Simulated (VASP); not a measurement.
**Run report: Al, geometry relaxation (part 1 of 3)**

The run: geometry relaxation of Al (slab, 9 atoms in the cell). Method and program: Kohn-Sham DFT of a periodic cell, LDA, VASP PAW LDA potentials, recommended, no spin polarisation (VASP 6.6.1).

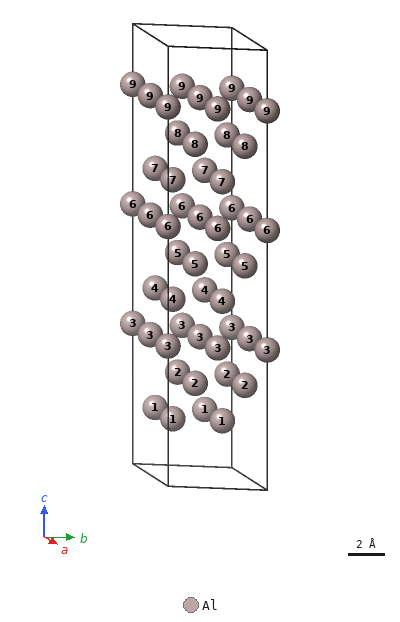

The structure as given in the input (spheres-only view of the 2 × 2 repeat of the cell, with the vacuum cut short, seen slightly off an axis; atoms are numbered from 1 in the order of the input).

## INCAR
```
SYSTEM = Al
ALGO = Fast
EDIFF = 1E-6
EDIFFG = -0.02
ENCUT = 520
GGA = CA
IBRION = 2
ISIF = 2
ISMEAR = 1
KPAR = 8
LASPH = .True.
LCHARG = .False.
LREAL = .False.
LWAVE = .False.
NELM = 100
NSW = 60
PREC = Accurate
SIGMA = 0.2
```

## KPOINTS
```
k-points
0
Gamma
  18 18 1
  0 0 0
```

## POSCAR
```
Al
1.0
    2.8178205230      0.0000000000      0.0000000000
    1.4089102615      2.4403041562      0.0000000000
    0.0000000000      0.0000000000     33.4059265818
Al
9
Direct
    0.3333333333      0.3333333333      0.2245110604
    0.6666666667      0.6666666667      0.2933832953
    0.0000000000      0.0000000000      0.3622555302
    0.3333333333      0.3333333333      0.4311277651
    0.6666666667      0.6666666667      0.5000000000
    0.0000000000      0.0000000000      0.5688722349
    0.3333333333      0.3333333333      0.6377444698
    0.6666666667      0.6666666667      0.7066167047
    0.0000000000      0.0000000000      0.7754889396
```

Command:
```bash
cat potpaw_LDA.64/Al/POTCAR > POTCAR
mpirun -np 8 vasp_std > vasp.out
```

## OSZICAR
```
N       E                     dE             d eps       ncg     rms          rms(c)
DAV:   1     0.713486067968E+02    0.71349E+02   -0.91858E+03  1340   0.112E+03
DAV:   2    -0.313872942849E+02   -0.10274E+03   -0.98607E+02  1742   0.167E+02
DAV:   3    -0.375607000176E+02   -0.61734E+01   -0.58006E+01  2030   0.359E+01
DAV:   4    -0.378517650868E+02   -0.29107E+00   -0.25698E+00  2110   0.746E+00
DAV:   5    -0.378774461134E+02   -0.25681E-01   -0.24371E-01  2098   0.127E+00    0.457E+00
RMM:   6    -0.404307934717E+02   -0.25533E+01   -0.19559E+01  1591   0.686E+00    0.423E+00
RMM:   7    -0.370853165274E+02    0.33455E+01   -0.41482E+00  1553   0.402E+00    0.224E+00
RMM:   8    -0.369336042267E+02    0.15171E+00   -0.76208E-01  1520   0.254E+00    0.830E-01
RMM:   9    -0.368993279814E+02    0.34276E-01   -0.13513E-01  1587   0.129E+00    0.294E-01
RMM:  10    -0.368986512930E+02    0.67669E-03   -0.51923E-02  1621   0.677E-01    0.185E-01
RMM:  11    -0.368986436631E+02    0.76300E-05   -0.26687E-02  1552   0.426E-01    0.844E-02
RMM:  12    -0.368973326106E+02    0.13111E-02   -0.63390E-03  1698   0.249E-01    0.464E-02
RMM:  13    -0.368979977857E+02   -0.66518E-03   -0.50545E-03  1573   0.143E-01    0.436E-02
RMM:  14    -0.368980950831E+02   -0.97297E-04   -0.92957E-04  1593   0.750E-02    0.255E-02
RMM:  15    -0.368981773839E+02   -0.82301E-04   -0.89662E-04  1439   0.627E-02    0.189E-02
RMM:  16    -0.368982851754E+02   -0.10779E-03   -0.18570E-04  1356   0.333E-02    0.670E-03
RMM:  17    -0.368984120404E+02   -0.12687E-03   -0.12265E-04  1356   0.201E-02    0.393E-03
RMM:  18    -0.368984620998E+02   -0.50059E-04   -0.75069E-05  1235   0.153E-02    0.680E-03
RMM:  19    -0.368985472570E+02   -0.85157E-04   -0.50133E-05  1184   0.127E-02    0.273E-03
RMM:  20    -0.368985683714E+02   -0.21114E-04   -0.29578E-05  1025   0.745E-03    0.292E-03
RMM:  21    -0.368985881815E+02   -0.19810E-04   -0.22539E-05   951   0.559E-03    0.981E-04
RMM:  22    -0.368985926241E+02   -0.44425E-05   -0.16322E-05   736   0.348E-03    0.661E-04
RMM:  23    -0.368985949858E+02   -0.23617E-05   -0.14715E-05   646   0.256E-03    0.390E-04
RMM:  24    -0.368985962745E+02   -0.12887E-05   -0.11773E-05   522   0.204E-03    0.446E-04
RMM:  25    -0.368985974528E+02   -0.11783E-05   -0.11762E-05   422   0.177E-03    0.563E-04
RMM:  26    -0.368985984405E+02   -0.98776E-06   -0.96435E-06   392   0.169E-03
   1 F= -.36898598E+02 E0= -.36900068E+02  d E =-.368986E+02
       N       E                     dE             d eps       ncg     rms          rms(c)
DAV:   1    -0.368998530933E+02   -0.12556E-02   -0.15083E-02  1610   0.664E-01    0.360E-02
RMM:   2    -0.368999931607E+02   -0.14007E-03   -0.16353E-03  1500   0.183E-01    0.260E-02
RMM:   3    -0.369000331009E+02   -0.39940E-04   -0.14700E-03  1679   0.747E-02    0.177E-02
RMM:   4    -0.369000188461E+02    0.14255E-04   -0.29852E-04  1424   0.389E-02    0.112E-02
RMM:   5    -0.369000313246E+02   -0.12479E-04   -0.14154E-04  1427   0.204E-02    0.631E-03
RMM:   6    -0.369000360360E+02   -0.47114E-05   -0.52925E-05   921   0.101E-02    0.120E-03
RMM:   7    -0.369000400350E+02   -0.39989E-05   -0.42061E-05   831   0.686E-03    0.593E-04
RMM:   8    -0.369000424336E+02   -0.23986E-05   -0.24140E-05   801   0.497E-03    0.434E-04
RMM:   9    -0.369000444069E+02   -0.19733E-05   -0.19745E-05   722   0.370E-03    0.362E-04
RMM:  10    -0.369000455775E+02   -0.11706E-05   -0.11744E-05   536   0.291E-03    0.158E-04
RMM:  11    -0.369000465180E+02   -0.94053E-06   -0.94077E-06   453   0.249E-03
   2 F= -.36900047E+02 E0= -.36901125E+02  d E =-.144808E-02
       N       E                     dE             d eps       ncg     rms          rms(c)
DAV:   1    -0.369002134031E+02   -0.16783E-03   -0.98568E-04  1540   0.160E-01    0.858E-03
RMM:   2    -0.369002161703E+02   -0.27672E-05   -0.65884E-05  1478   0.441E-02    0.550E-03
RMM:   3    -0.369002134993E+02    0.26710E-05   -0.22972E-05  1323   0.180E-02    0.441E-03
RMM:   4    -0.369002107376E+02    0.27617E-05   -0.39378E-06   983   0.108E-02    0.244E-03
RMM:   5    -0.369002108522E+02   -0.11462E-06   -0.17905E-06   853   0.667E-03
   3 F= -.36900211E+02 E0= -.36901282E+02  d E =-.161241E-02
       N       E                     dE             d eps       ncg     rms          rms(c)
DAV:   1    -0.369004281143E+02   -0.21738E-03   -0.38444E-03  1474   0.320E-01    0.176E-02
RMM:   2    -0.369004374218E+02   -0.93074E-05   -0.25485E-04  1493   0.882E-02    0.108E-02
RMM:   3    -0.369004295605E+02    0.78613E-05   -0.97321E-05  1634   0.363E-02    0.956E-03
RMM:   4    -0.369004167633E+02    0.12797E-04   -0.15130E-05  1232   0.195E-02    0.556E-03
RMM:   5    -0.369004173149E+02   -0.55151E-06   -0.83222E-06  1052   0.111E-02
   4 F= -.36900417E+02 E0= -.36901471E+02  d E =-.181887E-02
       N       E                     dE             d eps       ncg     rms          rms(c)
DAV:   1    -0.369004008756E+02    0.15888E-04   -0.15408E-02  1458   0.639E-01    0.359E-02
RMM:   2    -0.369004530967E+02   -0.52221E-04   -0.10843E-03  1504   0.177E-01    0.229E-02
RMM:   3    -0.369004030598E+02    0.50037E-04   -0.40050E-04  1685   0.713E-02    0.186E-02
RMM:   4    -0.369003546656E+02    0.48394E-04   -0.59491E-05  1406   0.383E-02    0.113E-02
RMM:   5    -0.369003567473E+02   -0.20817E-05   -0.32725E-05  1412   0.204E-02    0.671E-03
RMM:   6    -0.369003565920E+02    0.15532E-06   -0.38631E-06   913   0.105E-02
   5 F= -.36900357E+02 E0= -.36901362E+02  d E =-.175815E-02
       N       E                     dE             d eps       ncg     rms          rms(c)
DAV:   1    -0.369004849455E+02   -0.12820E-03   -0.54774E-03  1448   0.379E-01    0.212E-02
RMM:   2    -0.369005025168E+02   -0.17571E-04   -0.36685E-04  1477   0.105E-01    0.135E-02
RMM:   3    -0.369004842308E+02    0.18286E-04   -0.13723E-04  1633   0.426E-02    0.103E-02
RMM:   4    -0.369004680145E+02    0.16216E-04   -0.20714E-05  1302   0.228E-02    0.539E-03
RMM:   5    -0.369004685952E+02   -0.58067E-06   -0.99412E-06  1125   0.125E-02
   6 F= -.36900469E+02 E0= -.36901502E+02  d E =-.187015E-02
```

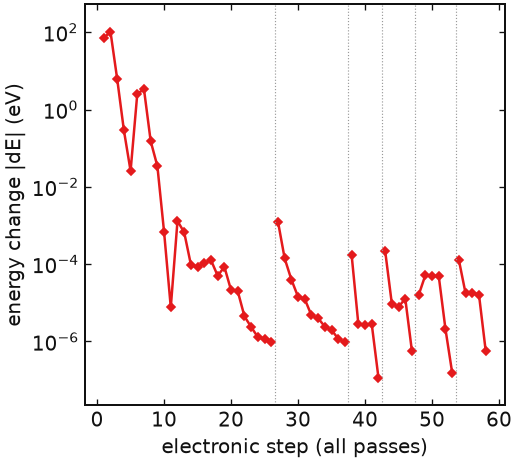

Convergence of the self-consistent field: energy change |dE| against the electronic step. Each stretch between dotted lines is the SCF of one geometry step of a relaxation. The 6 ionic steps take 5 to 26 electronic steps each. The density is held fixed in the first few steps, and dE rises again when its update begins.

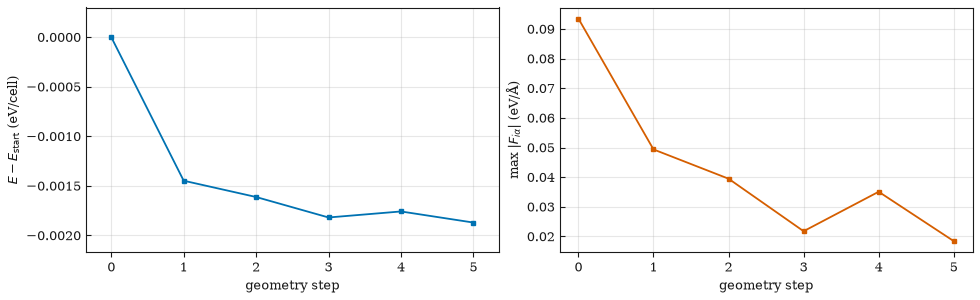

Progress of the relaxation, step by step (steps are counted from 0). The energy falls by 1.9 meV per cell of the calculation in 5 geometry steps. Largest force component: 0.094 eV/Å at the start, 0.018 eV/Å at the end. The largest moves, 0.010 Å, are those of Al2 and Al8. The lattice vectors keep their values. Among the contacts that change: Al1–Al2 2.818 → 2.831 Å, Al2–Al3 2.818 → 2.806 Å. (Atoms are counted from 1 in the order of the input.)

## Parts of OUTCAR
```
SYSTEM = Al
   EDIFF = 1E-6
   EDIFFG = -0.02
   ENCUT = 520
   GGA = CA
   IBRION = 2
   ISIF = 2
   ISMEAR = 1
   LASPH = .True.
   LREAL = .False.
   NELM = 100
   NSW = 60
   PREC = Accurate

 ion  position               nearest neighbor table
   1  0.333  0.333  0.225-   2 2.82   2 2.82   2 2.82
   2  0.667  0.667  0.293-   1 2.82   3 2.82   1 2.82   3 2.82   3 2.82   1 2.82
   3  0.000  0.000  0.362-   2 2.82   4 2.82   2 2.82   4 2.82   2 2.82   4 2.82
   4  0.333  0.333  0.431-   5 2.82   3 2.82   5 2.82   3 2.82   3 2.82   5 2.82
   5  0.667  0.667  0.500-   4 2.82   4 2.82   6 2.82   6 2.82   6 2.82   4 2.82
   6  0.000  0.000  0.569-   5 2.82   7 2.82   5 2.82   7 2.82   5 2.82   7 2.82
   7  0.333  0.333  0.638-   8 2.82   6 2.82   8 2.82   6 2.82   6 2.82   8 2.82
   8  0.667  0.667  0.707-   7 2.82   7 2.82   9 2.82   9 2.82   9 2.82   7 2.82
   9  0.000  0.000  0.775-   8 2.82   8 2.82   8 2.82

  LATTYP: Found a hexagonal cell.
 ALAT       =     2.8178205230
 C/A-ratio  =    11.8552357431

  Lattice vectors:

 A1 = (  -1.4089102615,  -2.4403041562,   0.0000000000)
 A2 = (   2.8178205230,   0.0000000000,   0.0000000000)
 A3 = (   0.0000000000,   0.0000000000,  33.4059265818)

Analysis of symmetry for initial positions (statically):
=====================================================================
 Subroutine PRICEL returns:
 Original cell was already a primitive cell.

 Routine SETGRP: Setting up the symmetry group for a
 hexagonal supercell.

 Subroutine GETGRP returns: Found 12 space group operations
 (whereof  6 operations were pure point group operations)
 out of a pool of 24 trial point group operations.

The static configuration has the point symmetry C_3v.
 The point group associated with its full space group is D_3d.

Analysis of symmetry for dynamics (positions and initial velocities):
=====================================================================
 Subroutine PRICEL returns:
 Original cell was already a primitive cell.

 Routine SETGRP: Setting up the symmetry group for a
 hexagonal supercell.

 Subroutine GETGRP returns: Found 12 space group operations
 (whereof  6 operations were pure point group operations)
 out of a pool of 24 trial point group operations.

The dynamic configuration has the point symmetry C_3v.
 The point group associated with its full space group is D_3d.

 Subroutine INISYM returns: Found 12 space group operations
 (whereof  6 operations are pure point group operations),
 and found     1 'primitive' translations

----------------------------------------------------------------------------------------

                                     Primitive cell

  volume of cell :     229.7105

  direct lattice vectors                    reciprocal lattice vectors
     2.817820523  0.000000000  0.000000000     0.354884206 -0.204892492  0.000000000
     1.408910261  2.440304156  0.000000000     0.000000000  0.409784984  0.000000000
     0.000000000  0.000000000 33.405926582     0.000000000  0.000000000  0.029934808

  length of vectors
     2.817820523  2.817820523 33.405926582     0.409784984  0.409784984  0.029934808

  position of ions in fractional coordinates (direct lattice)
     0.333333333  0.333333333  0.224511060
     0.666666667  0.666666667  0.293383295
     0.000000000  0.000000000  0.362255530
     0.333333333  0.333333333  0.431127765
     0.666666667  0.666666667  0.500000000
     0.000000000  0.000000000  0.568872235
     0.333333333  0.333333333  0.637744470
     0.666666667  0.666666667  0.706616705
     0.000000000  0.000000000  0.775488940

  ion indices of the primitive-cell ions
   primitive index   ion index
                 1           1
                 2           2
                 3           3
                 4           4
                 5           5
                 6           6
                 7           7
                 8           8
                 9           9

----------------------------------------------------------------------------------------

 KPOINTS: k-points

Automatic generation of k-mesh.
 Grid dimensions read from file:
 generate k-points for:   18   18    1

 Generating k-lattice:

  Cartesian coordinates                     Fractional coordinates (reciprocal lattice)
     0.019715789 -0.011382916  0.000000000     0.055555556  0.000000000  0.000000000
     0.000000000  0.022765832  0.000000000     0.000000000  0.055555556  0.000000000
     0.000000000  0.000000000  0.029934808     0.000000000  0.000000000  1.000000000

  Length of vectors
     0.022765832  0.022765832  0.029934808

  Shift w.r.t. Gamma in fractional coordinates (k-lattice)
     0.000000000  0.000000000  0.000000000

 Subroutine IBZKPT returns following result:
 ===========================================

 Found     37 irreducible k-points:

 Following reciprocal coordinates:
            Coordinates               Weight
  0.000000  0.000000  0.000000      1.000000
  0.055556  0.000000  0.000000      6.000000
  0.111111  0.000000  0.000000      6.000000
  0.166667  0.000000  0.000000      6.000000
  0.222222  0.000000  0.000000      6.000000
  0.277778  0.000000  0.000000      6.000000
  0.333333  0.000000  0.000000      6.000000
  0.388889 -0.000000  0.000000      6.000000
  0.444444  0.000000  0.000000      6.000000
  0.500000  0.000000  0.000000      3.000000
  0.111111  0.055556  0.000000      6.000000
  0.166667  0.055556  0.000000     12.000000
  0.222222  0.055556  0.000000     12.000000
  0.277778  0.055556  0.000000     12.000000
  0.333333  0.055556  0.000000     12.000000
  0.388889  0.055556  0.000000     12.000000
  0.444444  0.055556  0.000000     12.000000
  0.500000  0.055556  0.000000     12.000000
  0.222222  0.111111  0.000000      6.000000
  0.277778  0.111111  0.000000     12.000000
  0.333333  0.111111  0.000000     12.000000
  0.388889  0.111111  0.000000     12.000000
  0.444444  0.111111  0.000000     12.000000
  0.500000  0.111111  0.000000     12.000000
 [... further k-points ...]
```

(Continued in part 2 of 3.)

The LDA relaxation behind this (9 atoms in its input) took 2 min (wall time) on 8 MPI ranks of Intel Xeon Platinum 8488C (Sapphire Rapids). The host was shared with other jobs, which can slow a run.

A closer look at the VASP input:

There is a warning in the output of the VASP run above:

```
Your highest band is occupied at some k-points! Unless you are
performing a calculation for an insulator or semiconductor, without
unoccupied bands, you have included TOO FEW BANDS!! Please increase
the parameter NBANDS in file INCAR to ensure that the highest band
is unoccupied at all k-points. It is always recommended to include
a few unoccupied bands to accelerate the convergence of
molecular-dynamics runs (even for insulators or semiconductors),
since the presence of unoccupied bands improves wavefunction
prediction and helps to suppress 'band-crossings'.
```

With 18 bands the highest one wasn't always empty. A run without an empty band can't tell whether further states should be occupied, and if they should, its results are off.

So the calculation was run again with this line in the INCAR, all else as before:

```
NBANDS = 26
```

The warning no longer appears.

|  | first run | second run |
| --- | --- | --- |
| energy per atom, σ → 0 (eV) | -4.1002 | -4.1002 |

Here the values hardly move, which could only be known by checking.

Both runs used VASP 6.6.1, the later one in a build with local bug fixes. The second took 6.9 min on one core of an Intel Xeon Platinum 8259CL, on a shared host.
